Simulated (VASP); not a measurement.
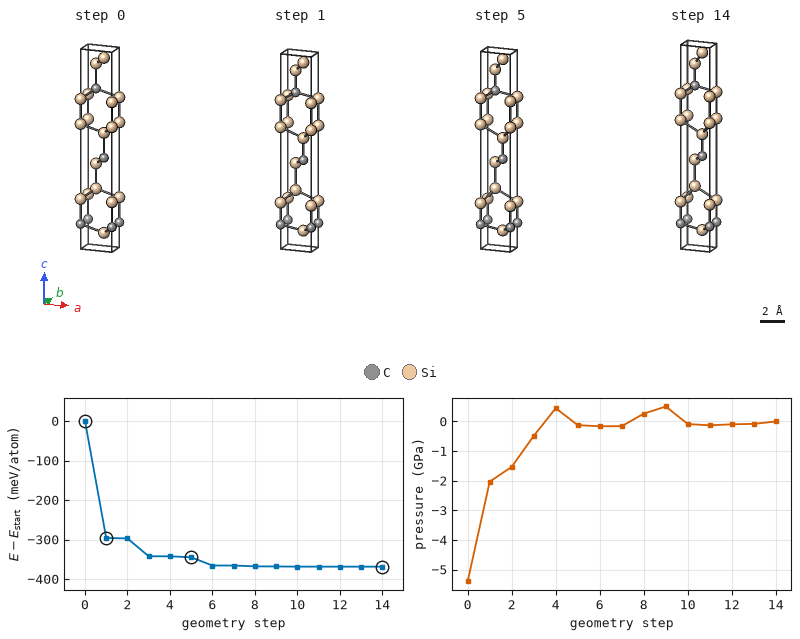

Frames of a relaxation of a crystal of Si₃C (a generated structure, set up in R3m), marked on the history of the run. Style: ball-and-stick. Shown: the conventional cell (3 times the calculation's cell), slightly off an axis. Lengths and directions refer to the drawn axes.

The run lets cell and atoms move.

These are results of VASP 6.6.1, Kohn-Sham DFT of a periodic cell, PBEsol, VASP PAW PBE potentials, recommended, not measurements.

The input:
```
SYSTEM = Si3C
PREC = Accurate ; ENCUT = 200
EDIFF = 1E-7 ; ISMEAR = 0
SIGMA = 0.02 ; LREAL = .False.
LASPH = .True. ; NELM = 60
ALGO = Fast ; ISIF = 3
LWAVE = .False. ; LCHARG = .False.
GGA = PS ; IBRION = 2
NSW = 60 ; EDIFFG = -0.02
```

Launched with:
```bash
cat potpaw_PBE.64/C/POTCAR potpaw_PBE.64/Si/POTCAR > POTCAR
mpirun -np 1 vasp_std > vasp.out
```

Describe the path.

The energy falls by 369 meV per atom in 14 geometry steps. The largest force component goes from 2.7 to 0.0071 eV/Å. The pressure goes from −5.39 to 0.00 GPa. The largest move relative to the cell is that of a Si atom, 0.32 Å along −c. Largest moves by element: Si 0.32 Å, C 0.01 Å. Cell: a = b 3.517 → 3.259 Å (−7.4 %), c 17.232 → 17.583 Å (+2.0 %). Volume −12.4 %. Some distances before and after: Si–Si 3.517 → 3.051 Å, C–Si 2.154 → 1.884 Å, C–Si 2.154 → 1.951 Å, Si–Si 2.154 → 2.284 Å. Among the angles between lasting bonds that change: Si–Si–Si 109.5° → 94.6°, Si–Si–Si 109.5° → 122.0°, C–Si–Si 109.5° → 122.0°. The space group stays R3m (No. 160). The volume changes by over a tenth within one run on a fixed set of plane waves, so the end point should be relaxed again from the new cell. From step 0 to 1: a Si atom moves most (0.22 Å), volume −7.3 %, energy −296 meV per atom. From step 1 to 5: a Si atom moves most (0.10 Å), volume −4.1 %, energy −48.9 meV per atom. From step 5 to 14: a Si atom moves most (0.02 Å), volume −1.5 %, energy −23.8 meV per atom.

The PBEsol cell relaxation behind this (4 atoms in its input) needed 49 s of wall time on one MPI rank of Intel Xeon Platinum 8559C (Emerald Rapids). The host was shared with other jobs.

Refining the calculation:

A setting needs another look in the VASP run above. ENCUT = 200 eV lies below the default cutoff (ENMAX) of the C potential. An incomplete basis shows most in the stress, where it acts as a false pressure (Pulay stress), and so also in a relaxed cell. The usual choice for stresses is about 1.3 times the largest ENMAX.

The run was repeated with this line in the INCAR, and nothing else changed:

```
ENCUT = 520
```

|  | first run | second run |
| --- | --- | --- |
| relaxed volume per atom (Å³) | 13.48 | 14.32 |
| relaxed length of the first cell vector (Å) | 3.259 | 3.332 |
| relaxed length of the third cell vector (Å) | 6.155 | 6.262 |

With the change the relaxed volume per atom grows by 0.84 Å³ (6.2 %). As far as this setting goes, the second run's values are the better ones. But the second run ends far from its input cell, whose plane waves it kept, so it should be relaxed again from there. The other settings and the input cell are as before, and weren't tested. The table's cell vectors are those of the input file, which needn't be the axes named or drawn above.

Both runs used VASP 6.6.1, the later one in a build with local bug fixes that don't change this comparison. The second took 230 s on one core of an Intel Xeon 6975P-C, on a shared host.
